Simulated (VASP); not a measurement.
## Geometry relaxation of AlFe (part 3 of 4)

AlFe (slab, 8 atoms in the cell); Kohn-Sham DFT of a periodic cell, PBE, VASP PAW PBE potentials, recommended, no spin polarisation (VASP 6.6.1); cutoff 520 eV, 13×10×1 k-mesh, methfessel-paxton of 0.1 eV. 

Geometry of the input (Å; fractional positions):
```
2.8682  0.0000  0.0000
0.0000  4.0563  0.0000
0.0000  0.0000  11.0844
Fe 0.0000  0.0000  0.2255
Fe 0.0000  0.5000  0.4085
Fe 0.0000  0.0000  0.5915
Fe 0.0000  0.5000  0.7745
Al 0.5000  0.5000  0.2255
Al 0.5000  0.0000  0.4085
Al 0.5000  0.5000  0.5915
Al 0.5000  0.0000  0.7745
```

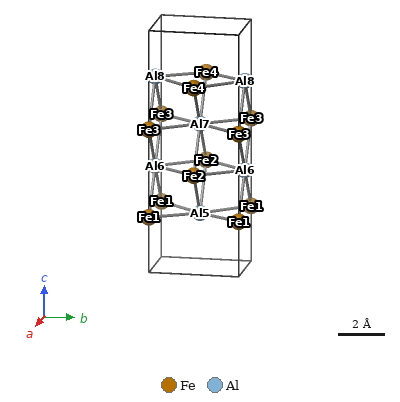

**Figure 1.** The geometry at step 4, counting from 0 (ball-and-stick view of the cell of the calculation, seen slightly off an axis; atoms are numbered from 1 in the order of the input).

Parts of OUTCAR, continued
```
 POSITION                                       TOTAL-FORCE (eV/Angst)
 -----------------------------------------------------------------------------------
      0.00000      0.00000      2.54686         0.000000      0.000000      0.001119
      0.00000      2.02815      4.50729         0.000000      0.000000      0.016735
      0.00000      0.00000      6.57722         0.000000      0.000000     -0.016735
      0.00000      2.02815      8.53755         0.000000      0.000000     -0.001119
      1.43412      2.02815      2.42905         0.000000      0.000000      0.001639
      1.43412      0.00000      4.55429         0.000000      0.000000      0.019824
      1.43412      2.02815      6.53021         0.000000      0.000000     -0.019824
      1.43412      0.00000      8.65535         0.000000      0.000000     -0.001639
 -----------------------------------------------------------------------------------
    total drift:                                0.000000      0.000000     -0.057904

  FREE ENERGIE OF THE ION-ELECTRON SYSTEM (eV)
  ---------------------------------------------------
  free  energy   TOTEN  =       -47.1078253926 eV

  energy  without entropy=      -47.1041674329  energy(sigma->0) =      -47.10660607

--------------------------------------- Ionic step       11  -------------------------------------------

 number of electron      43.9999977 magnetization

------------------------ aborting loop because EDIFF is reached ----------------------------------------

  FORCE on cell =-STRESS in cart. coord.  units (eV):
  Direction    XX          YY          ZZ          XY          YZ          ZX
  --------------------------------------------------------------------------------------
  -------------------------------------------------------------------------------------
  Total       -4.4076784     -3.1974041     -1.3275516      0.0000000      0.0000000      0.0000000
  in kB      -54.7598313    -39.7237035    -16.4931501      0.0000000      0.0000000      0.0000000
  external PRESSURE =     -36.9922283 kB  Pullay stress =       0.0000000 kB

 VOLUME and BASIS-vectors are now :
 -----------------------------------------------------------------------------
  energy-cutoff  :      520.00
  volume of cell :      128.96
      direct lattice vectors                 reciprocal lattice vectors
     2.868240000  0.000000000  0.000000000     0.348645859  0.000000000  0.000000000
     0.000000000  4.056303890  0.000000000     0.000000000  0.246529853  0.000000000
     0.000000000  0.000000000 11.084405590     0.000000000  0.000000000  0.090216836

 POSITION                                       TOTAL-FORCE (eV/Angst)
 -----------------------------------------------------------------------------------
      0.00000      0.00000      2.54622         0.000000      0.000000      0.004656
      0.00000      2.02815      4.50829         0.000000      0.000000      0.007323
      0.00000      0.00000      6.57622         0.000000      0.000000     -0.007323
      0.00000      2.02815      8.53819         0.000000      0.000000     -0.004656
      1.43412      2.02815      2.42886         0.000000      0.000000      0.005989
      1.43412      0.00000      4.55410         0.000000      0.000000      0.014037
      1.43412      2.02815      6.53041         0.000000      0.000000     -0.014037
      1.43412      0.00000      8.65554         0.000000      0.000000     -0.005989
 -----------------------------------------------------------------------------------
    total drift:                                0.000000      0.000000     -0.057893

  FREE ENERGIE OF THE ION-ELECTRON SYSTEM (eV)
  ---------------------------------------------------
  free  energy   TOTEN  =       -47.1078369092 eV

  energy  without entropy=      -47.1041410406  energy(sigma->0) =      -47.10660495

--------------------------------------- Ionic step       12  -------------------------------------------

 number of electron      43.9999978 magnetization

 dipolmoment           0.000000      0.000000     -0.000689 electrons x Angstroem

 Free energy of the ion-electron system (eV)
  ---------------------------------------------------
  ext. energy  EPLUGINS =         0.00000000
  ---------------------------------------------------
  free energy    TOTEN  =       -47.10788575 eV

  energy without entropy =      -47.10422836  energy(sigma->0) =      -47.10666662

 E-fermi :   4.7929     XC(G=0): -10.1520

 val. band max:        4.7887688156   @ k =   0.1538   0.1000   0.0000
 cond. band min:       4.7950058726   @ k =   0.0000   0.0000   0.0000
 fundamental gap:      0.0062370570
 Fermi energy:         4.7928810812

 k-point     1 :       0.0000    0.0000    0.0000
  band No.  band energies     occupation
      1      -5.0638      2.00000
      2      -3.6952      2.00000
      3      -1.9541      2.00000
      4      -0.2217      2.00000
      5       2.1274      2.00000
      6       2.3219      2.00000
      7       2.5262      2.00000
      8       2.6663      2.00000
      9       2.7327      2.00000
     10       2.8017      2.00000
     11       2.9380      2.00000
     12       3.2009      2.00000
     13       3.7564      2.00000
     14       3.9999      2.00000
     15       4.2358      2.00000
     16       4.2394      2.00000
     17       4.4502      2.00001
     18       4.4639      2.00003
     19       4.5106      2.00049
     20       4.7309      1.85775
     21       4.7376      1.79519
     22       4.7475      1.68679
     23       4.7523      1.62790
     24       4.7950      0.96405
     25       4.8840     -0.02672
     26       4.9111     -0.07033
     27       6.3515     -0.00000

 k-point     2 :       0.0769    0.0000    0.0000
  band No.  band energies     occupation
      1      -4.9540      2.00000
      2      -3.5900      2.00000
      3      -1.8584      2.00000
      4      -0.1457      2.00000
      5       2.2210      2.00000
      6       2.3639      2.00000
      7       2.5354      2.00000
      8       2.6538      2.00000
      9       2.7233      2.00000
     10       2.7322      2.00000
     11       2.9835      2.00000
     12       3.1588      2.00000
     13       3.7821      2.00000
     14       3.9561      2.00000
     15       4.1793      2.00000
     16       4.2520      2.00000
     17       4.3479      2.00000
     18       4.3863      2.00000
     19       4.5957      2.01748
     20       4.6081      2.02532
     21       4.7110      1.98944
     22       4.7458      1.70772
     23       4.8087      0.73542
     24       4.8745      0.01165
     25       4.9589     -0.04065
     26       5.0677     -0.00071
     27       6.5088     -0.00000

 k-point     3 :       0.1538    0.0000    0.0000
  band No.  band energies     occupation
      1      -4.6272      2.00000
      2      -3.2780      2.00000
      3      -1.5767      2.00000
      4       0.0749      2.00000
      5       2.4206      2.00000
      6       2.4208      2.00000
      7       2.4518      2.00000
      8       2.5780      2.00000
      9       2.6986      2.00000
     10       2.7074      2.00000
     11       3.1086      2.00000
     12       3.1366      2.00000
     13       3.8580      2.00000
     14       3.8900      2.00000
     15       3.9794      2.00000
     16       4.0518      2.00000
     17       4.3620      2.00000
     18       4.3914      2.00000
     19       4.4896      2.00016
     20       4.5661      2.00613
     21       4.5892      2.01415
     22       4.8018      0.84981
     23       4.9139     -0.07085
     24       4.9349     -0.06203
     25       5.1108     -0.00007
     26       5.5928     -0.00000
     27       6.9499      0.00000

 k-point     4 :       0.2308    0.0000    0.0000
  band No.  band energies     occupation
      1      -4.0916      2.00000
      2      -2.7697      2.00000
      3      -1.1259      2.00000
      4       0.4175      2.00000
      5       2.1799      2.00000
      6       2.3323      2.00000
      7       2.3524      2.00000
      8       2.5625      2.00000
      9       2.6374      2.00000
     10       2.8108      2.00000
     11       3.2606      2.00000
     12       3.3358      2.00000
     13       3.8032      2.00000
     14       3.8573      2.00000
     15       3.8589      2.00000
     16       4.0726      2.00000
     17       4.2612      2.00000
     18       4.3140      2.00000
     19       4.3255      2.00000
     20       4.4633      2.00003
     21       4.4966      2.00023
     22       4.8622      0.08504
     23       5.1600     -0.00000
     24       5.2079     -0.00000
     25       5.3807     -0.00000
     26       6.2622     -0.00000
     27       7.6005      0.00000

 k-point     5 :       0.3077    0.0000    0.0000
  band No.  band energies     occupation
      1      -3.3615      2.00000
      2      -2.0849      2.00000
      3      -0.5400      2.00000
      4       0.8394      2.00000
      5       1.7799      2.00000
      6       1.9585      2.00000
      7       2.1523      2.00000
      8       2.2587      2.00000
      9       2.5283      2.00000
     10       2.9494      2.00000
     11       3.3839      2.00000
     12       3.4812      2.00000
     13       3.6449      2.00000
     14       3.7383      2.00000
     15       4.0957      2.00000
     16       4.1225      2.00000
     17       4.2098      2.00000
     18       4.3395      2.00000
     19       4.3539      2.00000
     20       4.4928      2.00019
     21       4.5228      2.00090
     22       4.9086     -0.06937
     23       5.2689     -0.00000
     24       5.4462     -0.00000
     25       6.0291     -0.00000
     26       6.8452      0.00000
     27       7.0336      0.00000

 [... the levels of 18 k-points are left out ...]

 k-point    24 :       0.1538    0.3000    0.0000
  band No.  band energies     occupation
      1      -3.8157      2.00000
      2      -2.4941      2.00000
      3      -0.9036      2.00000
      4      -0.7529      2.00000
      5       0.6923      2.00000
      6       1.3151      2.00000
      7       1.9515      2.00000
      8       2.7153      2.00000
      9       2.9419      2.00000
     10       3.0898      2.00000
     11       3.4493      2.00000
     12       3.4772      2.00000
     13       3.5077      2.00000
     14       3.6338      2.00000
     15       3.9013      2.00000
     16       3.9488      2.00000
     17       4.2386      2.00000
     18       4.3226      2.00000
     19       4.4529      2.00002
     20       4.5272      2.00112
     21       4.5537      2.00371
     22       4.5665      2.00623
     23       4.7264      1.89401
     24       4.7844      1.14265
     25       5.2857     -0.00000
     26       5.4857     -0.00000
     27       6.4298     -0.00000

 [... further k-points ...]

------------------------ aborting loop because EDIFF is reached ----------------------------------------

 vacuum level on the upper side and lower side of the slab       (xc-potential included)        -3.214        -3.204

  FORCE on cell =-STRESS in cart. coord.  units (eV):
  Direction    XX          YY          ZZ          XY          YZ          ZX
  --------------------------------------------------------------------------------------
  -------------------------------------------------------------------------------------
  Total       -4.3840809     -3.1813632     -1.2621470      0.0000000      0.0000000      0.0000000
  in kB      -54.4666620    -39.5244156    -15.6805811      0.0000000      0.0000000      0.0000000
  external PRESSURE =     -36.5572196 kB  Pullay stress =       0.0000000 kB

 VOLUME and BASIS-vectors are now :
 -----------------------------------------------------------------------------
  energy-cutoff  :      520.00
  volume of cell :      128.96
      direct lattice vectors                 reciprocal lattice vectors
     2.868240000  0.000000000  0.000000000     0.348645859  0.000000000  0.000000000
     0.000000000  4.056303890  0.000000000     0.000000000  0.246529853  0.000000000
     0.000000000  0.000000000 11.084405590     0.000000000  0.000000000  0.090216836

 POSITION                                       TOTAL-FORCE (eV/Angst)
 -----------------------------------------------------------------------------------
      0.00000      0.00000      2.54771         0.000000      0.000000      0.005493
      0.00000      2.02815      4.50780         0.000000      0.000000      0.005633
      0.00000      0.00000      6.57671         0.000000      0.000000     -0.005633
      0.00000      2.02815      8.53669         0.000000      0.000000     -0.005493
      1.43412      2.02815      2.42989         0.000000      0.000000      0.000864
      1.43412      0.00000      4.55615         0.000000      0.000000      0.001190
      1.43412      2.02815      6.52836         0.000000      0.000000     -0.001190
      1.43412      0.00000      8.65452         0.000000      0.000000     -0.000864
 -----------------------------------------------------------------------------------
    total drift:                               -0.000000      0.000000     -0.057895

  FREE ENERGIE OF THE ION-ELECTRON SYSTEM (eV)
  ---------------------------------------------------
  free  energy   TOTEN  =       -47.1078857514 eV

  energy  without entropy=      -47.1042283573  energy(sigma->0) =      -47.10666662

 reached required accuracy - stopping structural energy minimisation

 vacuum level on the upper side and lower side of the slab         6.147         6.158
```

CONTCAR
```
AlFe
   1.00000000000000
     2.8682400000000001    0.0000000000000000    0.0000000000000000
     0.0000000000000000    4.0563038899999997    0.0000000000000000
     0.0000000000000000    0.0000000000000000   11.0844055899999994
  Fe              Al
     4     4
Direct
     0.0000000000000000    0.0000000000000000    0.2298465124839694
     0.0000000000000000    0.5000000000000000    0.4066794162905666
     0.0000000000000000    0.0000000000000000    0.5933296937094339
     0.0000000000000000    0.5000000000000000    0.7701534875160305
     0.5000000000000000    0.5000000000000000    0.2192166925112962
     0.5000000000000000    0.0000000000000000    0.4110412409129611
     0.5000000000000000    0.5000000000000000    0.5889678690870395
     0.5000000000000000    0.0000000000000000    0.7807833074887038

  0.00000000E+00  0.00000000E+00  0.00000000E+00
  0.00000000E+00  0.00000000E+00  0.00000000E+00
  0.00000000E+00  0.00000000E+00  0.00000000E+00
  0.00000000E+00  0.00000000E+00  0.00000000E+00
  0.00000000E+00  0.00000000E+00  0.00000000E+00
  0.00000000E+00  0.00000000E+00  0.00000000E+00
  0.00000000E+00  0.00000000E+00  0.00000000E+00
  0.00000000E+00  0.00000000E+00  0.00000000E+00
```

Trajectory as extended XYZ (Å, eV, eV/Å), 12 frames, from step=0 to step=11
```
8
Lattice="2.8682 0.0000 0.0000 0.0000 4.0563 0.0000 0.0000 0.0000 11.0844" Properties=species:S:1:pos:R:3:forces:R:3 step=0 energy=-47.08616
Fe    0.0000    0.0000    2.5000    0.0000   0.0000   0.1696
Fe    0.0000    2.0282    4.5282    0.0000   0.0000   0.1881
Fe    0.0000    0.0000    6.5563    0.0000   0.0000  -0.1881
Fe    0.0000    2.0282    8.5844    0.0000   0.0000  -0.1696
Al    1.4341    2.0282    2.5000    0.0000   0.0000  -0.2559
Al    1.4341    0.0000    4.5282    0.0000   0.0000   0.0193
Al    1.4341    2.0282    6.5563    0.0000   0.0000  -0.0193
Al    1.4341    0.0000    8.5844    0.0000   0.0000   0.2559
8
Lattice="2.8682 0.0000 0.0000 0.0000 4.0563 0.0000 0.0000 0.0000 11.0844" Properties=species:S:1:pos:R:3:forces:R:3 step=1 energy=-47.09595
Fe    0.0000    0.0000    2.5082    0.0000   0.0000   0.1301
Fe    0.0000    2.0282    4.5372    0.0000   0.0000   0.0525
Fe    0.0000    0.0000    6.5473    0.0000   0.0000  -0.0525
Fe    0.0000    2.0282    8.5762    0.0000   0.0000  -0.1301
Al    1.4341    2.0282    2.4877    0.0000   0.0000  -0.1614
Al    1.4341    0.0000    4.5291    0.0000   0.0000  -0.0102
Al    1.4341    2.0282    6.5554    0.0000   0.0000   0.0102
Al    1.4341    0.0000    8.5968    0.0000   0.0000   0.1614
8
Lattice="2.8682 0.0000 0.0000 0.0000 4.0563 0.0000 0.0000 0.0000 11.0844" Properties=species:S:1:pos:R:3:forces:R:3 step=2 energy=-47.10066
Fe    0.0000    0.0000    2.5187    0.0000   0.0000   0.0780
Fe    0.0000    2.0282    4.5489    0.0000   0.0000  -0.1153
Fe    0.0000    0.0000    6.5356    0.0000   0.0000   0.1153
Fe    0.0000    2.0282    8.5657    0.0000   0.0000  -0.0780
Al    1.4341    2.0282    2.4718    0.0000   0.0000  -0.0500
Al    1.4341    0.0000    4.5303    0.0000   0.0000  -0.0496
Al    1.4341    2.0282    6.5542    0.0000   0.0000   0.0496
Al    1.4341    0.0000    8.6126    0.0000   0.0000   0.0500
8
Lattice="2.8682 0.0000 0.0000 0.0000 4.0563 0.0000 0.0000 0.0000 11.0844" Properties=species:S:1:pos:R:3:forces:R:3 step=3 energy=-47.10279
Fe    0.0000    0.0000    2.5251    0.0000   0.0000   0.0226
Fe    0.0000    2.0282    4.5437    0.0000   0.0000  -0.0645
Fe    0.0000    0.0000    6.5408    0.0000   0.0000   0.0645
Fe    0.0000    2.0282    8.5593    0.0000   0.0000  -0.0226
Al    1.4341    2.0282    2.4663    0.0000   0.0000  -0.0443
Al    1.4341    0.0000    4.5275    0.0000   0.0000   0.0364
Al    1.4341    2.0282    6.5570    0.0000   0.0000  -0.0364
Al    1.4341    0.0000    8.6181    0.0000   0.0000   0.0443
8
Lattice="2.8682 0.0000 0.0000 0.0000 4.0563 0.0000 0.0000 0.0000 11.0844" Properties=species:S:1:pos:R:3:forces:R:3 step=4 energy=-47.10323
Fe    0.0000    0.0000    2.5295    0.0000   0.0000  -0.0164
Fe    0.0000    2.0282    4.5402    0.0000   0.0000  -0.0303
Fe    0.0000    0.0000    6.5444    0.0000   0.0000   0.0303
Fe    0.0000    2.0282    8.5549    0.0000   0.0000   0.0164
Al    1.4341    2.0282    2.4625    0.0000   0.0000  -0.0406
Al    1.4341    0.0000    4.5255    0.0000   0.0000   0.0959
Al    1.4341    2.0282    6.5590    0.0000   0.0000  -0.0959
Al    1.4341    0.0000    8.6220    0.0000   0.0000   0.0406
8
Lattice="2.8682 0.0000 0.0000 0.0000 4.0563 0.0000 0.0000 0.0000 11.0844" Properties=species:S:1:pos:R:3:forces:R:3 step=5 energy=-47.10473
Fe    0.0000    0.0000    2.5321    0.0000   0.0000  -0.0120
Fe    0.0000    2.0282    4.5350    0.0000   0.0000  -0.0276
Fe    0.0000    0.0000    6.5495    0.0000   0.0000   0.0276
Fe    0.0000    2.0282    8.5523    0.0000   0.0000   0.0120
Al    1.4341    2.0282    2.4564    0.0000   0.0000  -0.0287
Al    1.4341    0.0000    4.5305    0.0000   0.0000   0.0783
Al    1.4341    2.0282    6.5540    0.0000   0.0000  -0.0783
Al    1.4341    0.0000    8.6280    0.0000   0.0000   0.0287
8
Lattice="2.8682 0.0000 0.0000 0.0000 4.0563 0.0000 0.0000 0.0000 11.0844" Properties=species:S:1:pos:R:3:forces:R:3 step=6 energy=-47.10738
Fe    0.0000    0.0000    2.5400    0.0000   0.0000   0.0036
Fe    0.0000    2.0282    4.5197    0.0000   0.0000  -0.0212
Fe    0.0000    0.0000    6.5648    0.0000   0.0000   0.0212
Fe    0.0000    2.0282    8.5444    0.0000   0.0000  -0.0036
Al    1.4341    2.0282    2.4382    0.0000   0.0000   0.0034
Al    1.4341    0.0000    4.5454    0.0000   0.0000   0.0246
Al    1.4341    2.0282    6.5391    0.0000   0.0000  -0.0246
Al    1.4341    0.0000    8.6462    0.0000   0.0000  -0.0034
8
Lattice="2.8682 0.0000 0.0000 0.0000 4.0563 0.0000 0.0000 0.0000 11.0844" Properties=species:S:1:pos:R:3:forces:R:3 step=7 energy=-47.10774
Fe    0.0000    0.0000    2.5438    0.0000   0.0000   0.0124
Fe    0.0000    2.0282    4.5122    0.0000   0.0000  -0.0193
Fe    0.0000    0.0000    6.5723    0.0000   0.0000   0.0193
Fe    0.0000    2.0282    8.5406    0.0000   0.0000  -0.0124
Al    1.4341    2.0282    2.4294    0.0000   0.0000   0.0166
Al    1.4341    0.0000    4.5526    0.0000   0.0000  -0.0014
Al    1.4341    2.0282    6.5319    0.0000   0.0000   0.0014
Al    1.4341    0.0000    8.6550    0.0000   0.0000  -0.0166
8
Lattice="2.8682 0.0000 0.0000 0.0000 4.0563 0.0000 0.0000 0.0000 11.0844" Properties=species:S:1:pos:R:3:forces:R:3 step=8 energy=-47.10774
Fe    0.0000    0.0000    2.5443    0.0000   0.0000   0.0137
Fe    0.0000    2.0282    4.5113    0.0000   0.0000  -0.0193
Fe    0.0000    0.0000    6.5732    0.0000   0.0000   0.0193
Fe    0.0000    2.0282    8.5401    0.0000   0.0000  -0.0137
Al    1.4341    2.0282    2.4283    0.0000   0.0000   0.0182
Al    1.4341    0.0000    4.5535    0.0000   0.0000  -0.0046
Al    1.4341    2.0282    6.5310    0.0000   0.0000   0.0046
Al    1.4341    0.0000    8.6561    0.0000   0.0000  -0.0182
```

(Continued in part 4 of 4.)

Cost: the PBE relaxation behind this (8 atoms in its input) needed 8.4 min of wall time on 2 MPI ranks of Intel Xeon Platinum 8488C (Sapphire Rapids). Launch command: `mpirun -np 2 vasp_std > vasp.out`. The host was shared with other jobs, which can slow a run.

Refining the calculation:

There is a warning in the output of the VASP run above:

```
The minimum charge density times volume of the cell along the axis
of the dipole correction is larger 1E-1, which could mean that your
workfunction is not accurate as there is no field free region in
your cell. Please consider either increasing the size of your cell
along the dipole correction (vacuum dimension) or perhaps
increasing the precision of your calculation.
```

The vacuum is too thin. The density hasn't died away where the dipole correction puts its step in the potential, so the correction isn't reliable.

The run was repeated with 8 Å more vacuum around the slab, and nothing else changed.

The warning no longer appears.

|  | first run | second run |
| --- | --- | --- |
| dipole moment along the normal (e·Å) | -0.001 | -0.001 |
| energy per atom, σ → 0 (eV) | -5.8883 | -5.8810 |

With the change the energy per atom rises by 0.0073 eV. As far as this setting goes, the second run's values are the better ones. The other settings are as before, and weren't tested.

Both runs used VASP 6.6.1, the later one in a build with local bug fixes that don't change this comparison. The second took 25 min on one core of an Intel Xeon 6975P-C, on a shared host.
